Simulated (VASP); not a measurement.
Run report: InSbO2, geometry relaxation (part 2 of 5)

Continued. System: InSbO2 (P1, 8 atoms in the cell). Method: Kohn-Sham DFT of a periodic cell, PBE, VASP PAW PBE potentials, recommended, no spin polarisation (VASP 6.6.1); cutoff 520 eV, 8×8×2 k-mesh, Gaussian smearing of 0.15 eV. The structure was built on a prototype by a generator; it need not be a known phase.

Geometry of the input (Å; fractional positions):
```
3.3484  -0.0053  -0.0435
-1.6787  2.9058  0.0354
-0.1774  0.0641  13.7838
In 0.0505  0.9816  0.0037
In 0.9711  0.0396  0.5011
Sb 0.3380  0.6068  0.2726
Sb 0.6222  0.3365  0.7450
O  0.3344  0.6851  0.0835
O  0.7005  0.3775  0.5819
O  0.3210  0.6352  0.4064
O  0.6988  0.3324  0.9120
```

OSZICAR, continued:
```
       N       E                     dE             d eps       ncg     rms          rms(c)
DAV:   1    -0.427723130958E+02   -0.12640E-02   -0.13557E-01  6660   0.300E+00    0.325E-01
RMM:   2    -0.427712306833E+02    0.10824E-02   -0.46300E-03  5081   0.561E-01    0.126E-01
RMM:   3    -0.427710875087E+02    0.14317E-03   -0.16936E-03  6455   0.326E-01    0.342E-02
RMM:   4    -0.427710866333E+02    0.87538E-06   -0.32423E-04  5632   0.120E-01    0.351E-02
RMM:   5    -0.427710894838E+02   -0.28505E-05   -0.48323E-05  3963   0.487E-02
  20 F= -.42771089E+02 E0= -.42762895E+02  d E =-.148156E-02
       N       E                     dE             d eps       ncg     rms          rms(c)
DAV:   1    -0.427709585709E+02    0.12806E-03   -0.46053E-01  4928   0.401E+00    0.229E-01
RMM:   2    -0.427718445910E+02   -0.88602E-03   -0.13378E-02  5889   0.922E-01    0.106E-01
RMM:   3    -0.427719802485E+02   -0.13566E-03   -0.34751E-03  6609   0.420E-01    0.582E-02
RMM:   4    -0.427720030217E+02   -0.22773E-04   -0.53429E-04  6456   0.146E-01    0.514E-02
RMM:   5    -0.427719938089E+02    0.92128E-05   -0.76486E-05  4589   0.643E-02
  21 F= -.42771994E+02 E0= -.42763847E+02  d E =-.904325E-03
       N       E                     dE             d eps       ncg     rms          rms(c)
DAV:   1    -0.427717857585E+02    0.21726E-03   -0.13658E-01  5100   0.218E+00    0.121E-01
RMM:   2    -0.427720512054E+02   -0.26545E-03   -0.40391E-03  5917   0.500E-01    0.526E-02
RMM:   3    -0.427720977207E+02   -0.46515E-04   -0.10554E-03  6544   0.230E-01    0.285E-02
RMM:   4    -0.427721048896E+02   -0.71689E-05   -0.16277E-04  5475   0.803E-02    0.271E-02
RMM:   5    -0.427721016527E+02    0.32369E-05   -0.22995E-05  3092   0.390E-02
  22 F= -.42772102E+02 E0= -.42763982E+02  d E =-.101217E-02
       N       E                     dE             d eps       ncg     rms          rms(c)
DAV:   1    -0.427786164630E+02   -0.65116E-02   -0.41674E-01  5928   0.620E+00    0.680E-01
RMM:   2    -0.427730979322E+02    0.55185E-02   -0.23208E-02  4941   0.122E+00    0.232E-01
RMM:   3    -0.427726230835E+02    0.47485E-03   -0.70168E-03  6486   0.650E-01    0.621E-02
RMM:   4    -0.427727073946E+02   -0.84311E-04   -0.18721E-03  5851   0.266E-01    0.811E-02
RMM:   5    -0.427727452528E+02   -0.37858E-04   -0.35402E-04  6038   0.112E-01    0.123E-01
RMM:   6    -0.427727401945E+02    0.50583E-05   -0.56652E-05  3829   0.566E-02
  23 F= -.42772740E+02 E0= -.42764621E+02  d E =-.638542E-03
       N       E                     dE             d eps       ncg     rms          rms(c)
DAV:   1    -0.427730001761E+02   -0.25492E-03   -0.14200E-02  6164   0.113E+00    0.275E-01
RMM:   2    -0.427727912479E+02    0.20893E-03   -0.84960E-04  4941   0.227E-01    0.144E-01
RMM:   3    -0.427727728122E+02    0.18436E-04   -0.32447E-04  6213   0.145E-01    0.287E-02
RMM:   4    -0.427727740156E+02   -0.12034E-05   -0.65764E-05  3934   0.562E-02
  24 F= -.42772774E+02 E0= -.42764629E+02  d E =-.672363E-03
       N       E                     dE             d eps       ncg     rms          rms(c)
DAV:   1    -0.427730306134E+02   -0.25780E-03   -0.31501E-01  5380   0.360E+00    0.223E-01
RMM:   2    -0.427733476218E+02   -0.31701E-03   -0.98574E-03  5859   0.750E-01    0.992E-02
RMM:   3    -0.427733467156E+02    0.90620E-06   -0.22342E-03  6621   0.347E-01    0.466E-02
RMM:   4    -0.427733460286E+02    0.68701E-06   -0.33824E-04  6378   0.120E-01    0.400E-02
RMM:   5    -0.427733388372E+02    0.71914E-05   -0.52597E-05  3896   0.526E-02
  25 F= -.42773339E+02 E0= -.42765191E+02  d E =-.564822E-03
       N       E                     dE             d eps       ncg     rms          rms(c)
DAV:   1    -0.427733495890E+02   -0.35604E-05   -0.11205E-02  5716   0.677E-01    0.427E-02
RMM:   2    -0.427733595557E+02   -0.99667E-05   -0.36030E-04  5854   0.140E-01    0.184E-02
RMM:   3    -0.427733590594E+02    0.49632E-06   -0.82491E-05  4845   0.659E-02
  26 F= -.42773359E+02 E0= -.42765212E+02  d E =-.585044E-03
       N       E                     dE             d eps       ncg     rms          rms(c)
DAV:   1    -0.427740618260E+02   -0.70227E-03   -0.97050E-02  6452   0.235E+00    0.214E-01
RMM:   2    -0.427736418622E+02    0.41996E-03   -0.27040E-03  5040   0.430E-01    0.796E-02
RMM:   3    -0.427735766605E+02    0.65202E-04   -0.84947E-04  6487   0.234E-01    0.260E-02
RMM:   4    -0.427735777238E+02   -0.10633E-05   -0.18652E-04  5314   0.919E-02    0.274E-02
RMM:   5    -0.427735792168E+02   -0.14930E-05   -0.28493E-05  3190   0.406E-02
  27 F= -.42773579E+02 E0= -.42765411E+02  d E =-.220157E-03
```

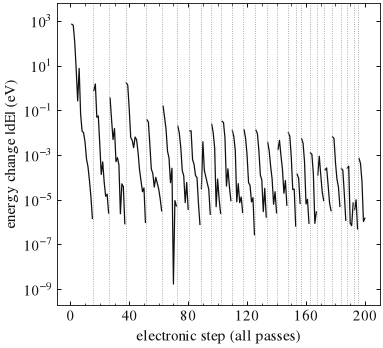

*Convergence of the self-consistent field: energy change |dE| against the electronic step. Each stretch between dotted lines is the SCF of one geometry step of a relaxation.*

The 27 ionic steps take 3 to 15 electronic steps each. The density is held fixed in the first few steps, and dE rises again when its update begins.

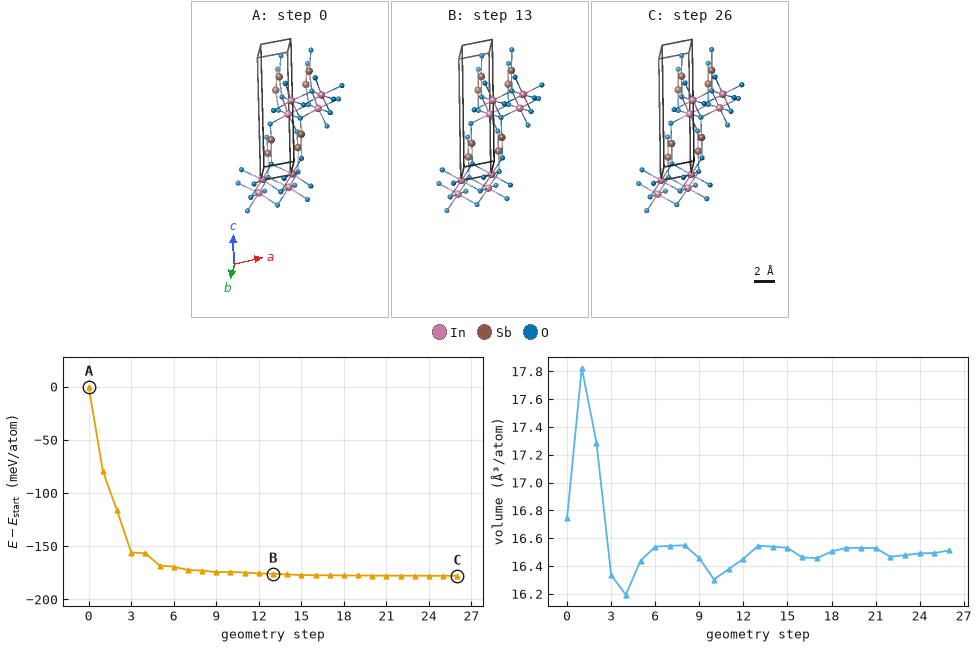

*Frames of the relaxation (ball-and-stick view of the cell of the calculation, repeated 2 × 2 × 1, with bonded neighbours outside it, seen at an oblique angle) above the curves, on which the letters mark them (steps are counted from 0).*

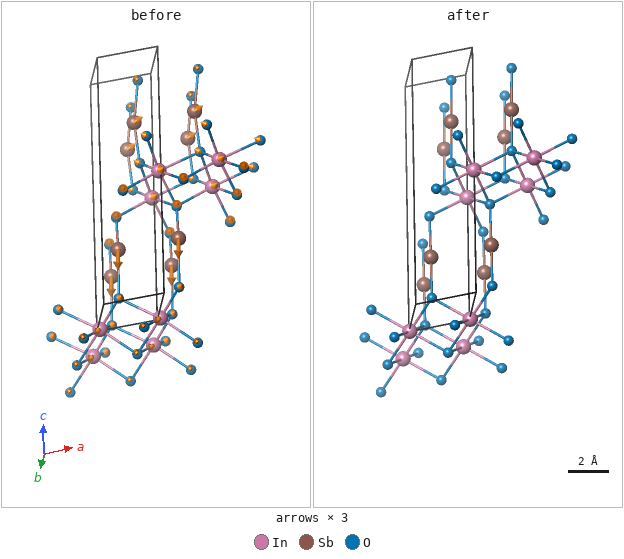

*Before (left) and after (right) the relaxation, at one scale (ball-and-stick view of the cell of the calculation, repeated 2 × 2 × 1, with bonded neighbours outside it, seen at an oblique angle). The orange arrows give the displacements (without the part carried along by the change of the cell), magnified 3 times.*

After 26 geometry steps the energy has fallen by 178 meV per atom. Largest force component: 6.3 eV/Å at the start, 0.016 eV/Å at the end. Sb3 moves most relative to the cell: 0.35 Å. By element the largest moves are Sb 0.35 Å, O 0.20 Å, In 0.16 Å. Cell: a 3.349 → 3.345 Å (−0.1 %), b 3.356 → 3.344 Å (−0.4 %), c 13.785 → 13.628 Å (−1.1 %), α 88.8° → 89.9°, β 91.5° → 90.0°, γ 120.1° → 120.0°. Volume −1.4 %. Among the contacts that change: Sb3–O7 1.852 → 2.291 Å, In2–O7 2.582 → 2.239 Å, Sb3–O5 2.615 → 2.285 Å, In1–O5 1.988 → 2.231 Å. Among the angles that change: O6–In2–O7 167.8° → 179.7°, O6–In2–O7 95.1° → 83.2°, O6–Sb4–O8 168.2° → 179.5°. The space group stays P1 (No. 1). (Atoms are counted from 1 in the order of the input.)

Parts of OUTCAR:
```
SYSTEM = InSbO2
   PREC = Normal
   ENCUT = 520
   EDIFF = 1E-5
   ISMEAR = 0
   LREAL = Auto
   LASPH = .TRUE.
   NELM = 80
   ISIF = 3
   GGA = PE
   IBRION = 2
   NSW = 110
   EDIFFG = -0.03
   ISYM = 0

 ion  position               nearest neighbor table
   1  0.051  0.982  0.004-   5 1.99   8 2.28   8 2.28   5 2.34   8 2.37   5 2.38
   2  0.971  0.040  0.501-   6 2.12   7 2.17   6 2.22   7 2.29   6 2.37   7 2.58   3 3.56   3 3.64
                             4 3.83   4 3.90
   3  0.338  0.607  0.273-   7 1.85   5 2.61   2 3.56   2 3.64
   4  0.622  0.337  0.745-   6 2.26   8 2.31   2 3.83   2 3.90
   5  0.334  0.685  0.083-   1 1.99   1 2.34   1 2.38   3 2.61
   6  0.700  0.378  0.582-   2 2.12   2 2.22   4 2.26   2 2.37
   7  0.321  0.635  0.406-   3 1.85   2 2.17   2 2.29   2 2.58
   8  0.699  0.332  0.912-   1 2.28   1 2.28   4 2.31   1 2.37

IMPORTANT INFORMATION: All symmetrisations will be switched off!
NOSYMM: (Re-)initialisation of all symmetry stuff for point group C_1.

----------------------------------------------------------------------------------------

                                     Primitive cell

  volume of cell :     133.9634

  direct lattice vectors                    reciprocal lattice vectors
     3.348369000 -0.005250210 -0.043537630     0.298963219  0.172681207  0.003044731
    -1.678731820  2.905766780  0.035389590     0.000519378  0.344462722 -0.001594772
    -0.177392160  0.064082680 13.783765320     0.000942977 -0.000338969  0.072562828

  length of vectors
     3.348656156  3.356020490 13.785055711     0.345263777  0.344466805  0.072569747

  position of ions in fractional coordinates (direct lattice)
     0.050520320  0.981558910  0.003737540
     0.971057240  0.039609190  0.501085290
     0.337999070  0.606789150  0.272608050
     0.622209690  0.336503340  0.745020800
     0.334368650  0.685106110  0.083495490
     0.700482740  0.377532970  0.581852720
     0.320957840  0.635217580  0.406377360
     0.698847760  0.332437050  0.912036550

  ion indices of the primitive-cell ions
   primitive index   ion index
                 1           1
                 2           2
                 3           3
                 4           4
                 5           5
                 6           6
                 7           7
                 8           8

----------------------------------------------------------------------------------------

 KPOINTS: regular mesh

Automatic generation of k-mesh.
 Grid dimensions read from file:
 generate k-points for:    8    8    2

 Generating k-lattice:

  Cartesian coordinates                     Fractional coordinates (reciprocal lattice)
     0.037370402  0.021585151  0.000380591     0.125000000  0.000000000  0.000000000
     0.000064922  0.043057840 -0.000199346    -0.000000000  0.125000000  0.000000000
     0.000471488 -0.000169484  0.036281414    -0.000000000  0.000000000  0.500000000

  Length of vectors
     0.043157972  0.043058351  0.036284874

  Shift w.r.t. Gamma in fractional coordinates (k-lattice)
     0.000000000  0.000000000  0.000000000

 Subroutine IBZKPT returns following result:
 ===========================================

 Found     68 irreducible k-points:

 Following reciprocal coordinates:
            Coordinates               Weight
  0.000000  0.000000  0.000000      1.000000
  0.125000  0.000000  0.000000      2.000000
  0.250000  0.000000  0.000000      2.000000
  0.375000  0.000000  0.000000      2.000000
  0.500000  0.000000  0.000000      1.000000
  0.000000  0.125000  0.000000      2.000000
  0.125000  0.125000  0.000000      2.000000
  0.250000  0.125000  0.000000      2.000000
  0.375000  0.125000  0.000000      2.000000
  0.500000  0.125000  0.000000      2.000000
 -0.375000  0.125000 -0.000000      2.000000
 -0.250000  0.125000 -0.000000      2.000000
 -0.125000  0.125000 -0.000000      2.000000
  0.000000  0.250000  0.000000      2.000000
  0.125000  0.250000  0.000000      2.000000
  0.250000  0.250000  0.000000      2.000000
  0.375000  0.250000  0.000000      2.000000
  0.500000  0.250000  0.000000      2.000000
 -0.375000  0.250000  0.000000      2.000000
 -0.250000  0.250000 -0.000000      2.000000
 -0.125000  0.250000  0.000000      2.000000
  0.000000  0.375000  0.000000      2.000000
  0.125000  0.375000  0.000000      2.000000
  0.250000  0.375000 -0.000000      2.000000
 [... further k-points ...]
   k-points           NKPTS =     68   k-points in BZ     NKDIM =     68   number of bands    NBANDS=     36
   number of dos      NEDOS =    301   number of ions     NIONS =      8
   total plane-waves  NPLWV =  32000
   dimension x,y,z NGX =    20 NGY =   20 NGZ =   80
   dimension x,y,z NGXF=    40 NGYF=   40 NGZF=  160
   ions per type =               2   2   4
   NGX,Y,Z   is equivalent  to a cutoff of   9.93,  9.91,  9.65 a.u.
   NGXF,Y,Z  is equivalent  to a cutoff of  19.86, 19.81, 19.30 a.u.
 SYSTEM =  InSbO2
   PREC   = normal    normal or accurate (medium, high low for compatibility)
   ISTART =      0    job   : 0-new  1-cont  2-samecut
   ICHARG =      2    charge: 1-file 2-atom 10-const
   ISPIN  =      1    spin polarized calculation?
   LNONCOLLINEAR =      F non collinear calculations
   LSORBIT =      F    spin-orbit coupling
   LASPH  =      T    aspherical Exc in radial PAW
   ENCUT  =  520.0 eV  38.22 Ry    6.18 a.u.   6.23  6.24 25.63*2*pi/ulx,y,z
   NELM   =     80;   NELMIN=  2; NELMDL= -5     # of ELM steps
   EDIFF  = 0.1E-04   stopping-criterion for ELM
   LREAL  =      T    real-space projection
   EDIFFG = -.3E-01   stopping-criterion for IOM
   NSW    =    110    number of steps for IOM
   IBRION =      2    ionic relax: 0-MD 1-quasi-New 2-CG
   NFREE  =      1    steps in history (QN), initial steepest desc. (CG)
   ISIF   =      3    stress and relaxation
   ISYM   =      0    0-nonsym 1-usesym 2-fastsym
   POTIM  = 0.5000    time-step for ionic-motion
   TEBEG  =    0.0;   TEEND  =   0.0 temperature during run
   PSTRESS=    0.0 pullay stress
   NELECT =      60.0000    total number of electrons
   NUPDOWN=      -1.0000    fix difference up-down
   EMIN   =  10.00;   EMAX   =-10.00  energy-range for DOS
   EFERMI =   0.00;   METHOD = LEGACY
   ISMEAR =     0;   SIGMA  =   0.15  broadening in eV -4-tet -1-fermi 0-gaus
   EFERMI_NEDOS =   21; number of points for ismear=-14 and -15
   IALGO  =     68    algorithm
   IMIX   =      4    mixing-type and parameters
     AMIX     =   0.40;   BMIX     =  1.00
     AMIX_MAG =   1.60;   BMIX_MAG =  1.00
  volume/ion in A,a.u.               =      16.75       113.00
  Fermi-wavevector in a.u.,A,eV,Ry     =   1.252554  2.366984 21.346068  1.568892
  Thomas-Fermi vector in A             =   2.386449
   LORBIT       =      0    0 simple, 1 ext, 2 COOP (PROOUT), +10 PAW based schemes
   GGA     = PE    functional components
   LHFCALC =     F    Hartree Fock is set to
   AEXX    =    0.0000 exact exchange contribution
   IVDW    =     0    specifies the selected vdW correction
   LEPSILON=     F    determine dielectric tensor
   LRPA    =     F    only Hartree local field effects (RPA)
 conjugate gradient relaxation of ions
 non-spin polarized calculation
 RMM-DIIS sequential band-by-band and
 Gauss-broadening in eV      SIGMA  =   0.15
  energy-cutoff  :      520.00
  volume of cell :      133.96
 maximum number of plane-waves:      3635
   NGX = 13   NGY = 13   NGZ = 51

--------------------------------------- Ionic step        1  -------------------------------------------

 number of electron      60.0000020 magnetization

 Free energy of the ion-electron system (eV)
  ---------------------------------------------------
  ext. energy  EPLUGINS =         0.00000000
  ---------------------------------------------------
  free energy    TOTEN  =       -41.35158618 eV

  energy without entropy =      -41.33862121  energy(sigma->0) =      -41.34510369

------------------------ aborting loop because EDIFF is reached ----------------------------------------

  FORCE on cell =-STRESS in cart. coord.  units (eV):
  Direction    XX          YY          ZZ          XY          YZ          ZX
  --------------------------------------------------------------------------------------
  -------------------------------------------------------------------------------------
  Total        0.8012453      0.0318583      9.8359176     -1.1547684     -1.1795570      0.7740665
  in kB        9.5827420      0.3810187    117.6357135    -13.8108122    -14.1072785      9.2576894
  external PRESSURE =      42.5331581 kB  Pullay stress =       0.0000000 kB

 VOLUME and BASIS-vectors are now :
 -----------------------------------------------------------------------------
  energy-cutoff  :      520.00
  volume of cell :      133.96
      direct lattice vectors                 reciprocal lattice vectors
     3.348369000 -0.005250210 -0.043537630     0.298963219  0.172681207  0.003044731
    -1.678731820  2.905766780  0.035389590     0.000519378  0.344462722 -0.001594772
    -0.177392160  0.064082680 13.783765320     0.000942977 -0.000338969  0.072562828

 POSITION                                       TOTAL-FORCE (eV/Angst)
 -----------------------------------------------------------------------------------
     -1.47928      2.85216      0.08405        -1.923650      1.113512     -0.890072
      3.09608      0.14211      6.86597         0.743614     -0.569422      0.610035
      0.06475      1.77888      3.76432         0.147236     -0.070727     -6.338162
      1.38633      1.02228     10.25401         0.299010      0.033831      1.530914
     -0.04533      1.99435      1.16057         1.877987     -1.091465      0.320308
      1.60848      1.13063      8.00298        -0.754731      0.051650     -0.613447
     -0.06376      1.87015      5.60992        -0.285408      0.620733      5.477328
      1.62014      1.02076     12.55264        -0.104058     -0.088111     -0.096904
 -----------------------------------------------------------------------------------
    total drift:                               -0.012322     -0.008863     -0.004356

  FREE ENERGIE OF THE ION-ELECTRON SYSTEM (eV)
  ---------------------------------------------------
  free  energy   TOTEN  =       -41.3515861763 eV

  energy  without entropy=      -41.3386212056  energy(sigma->0) =      -41.34510369

--------------------------------------- Ionic step        2  -------------------------------------------
```

(Continued in part 3 of 5.)

The PBE cell relaxation behind this (8 atoms in its input) took 14 min on 4 MPI ranks of AMD EPYC 7R13 (Zen 3). Launch command: `mpirun -np 4 vasp_std > vasp.out`. The host was shared, so the time is rough.

Follow-up:

The output of the VASP run above holds a warning:

```
You have a (more or less) 'small supercell' and for smaller cells
it is recommended to use the reciprocal-space projection scheme!
The real-space optimization is not efficient for small cells and it
is also less accurate ...
Therefore, set LREAL=.FALSE. in the INCAR file.
```

LREAL = Auto evaluates the projectors on a real-space grid. That approximation is meant to save time in large cells, and LREAL = .FALSE. avoids its error.

The run was repeated with this line in the INCAR, all else as before:

```
LREAL = .FALSE.
```

The warning no longer appears.

|  | first run | second run |
| --- | --- | --- |
| energy per atom, σ → 0 (eV) | -5.3457 | -5.3450 |
| relaxed length of the first cell vector (Å) | 3.345 | 3.342 |
| relaxed length of the second cell vector (Å) | 3.344 | 3.343 |
| relaxed length of the third cell vector (Å) | 13.628 | 13.623 |

Here the values hardly move, which could only be known by checking.

Both runs used VASP 6.6.1, the later one in a build with local bug fixes. The second took 37 min on one core of an Intel Xeon Platinum 8259CL, on a shared host.
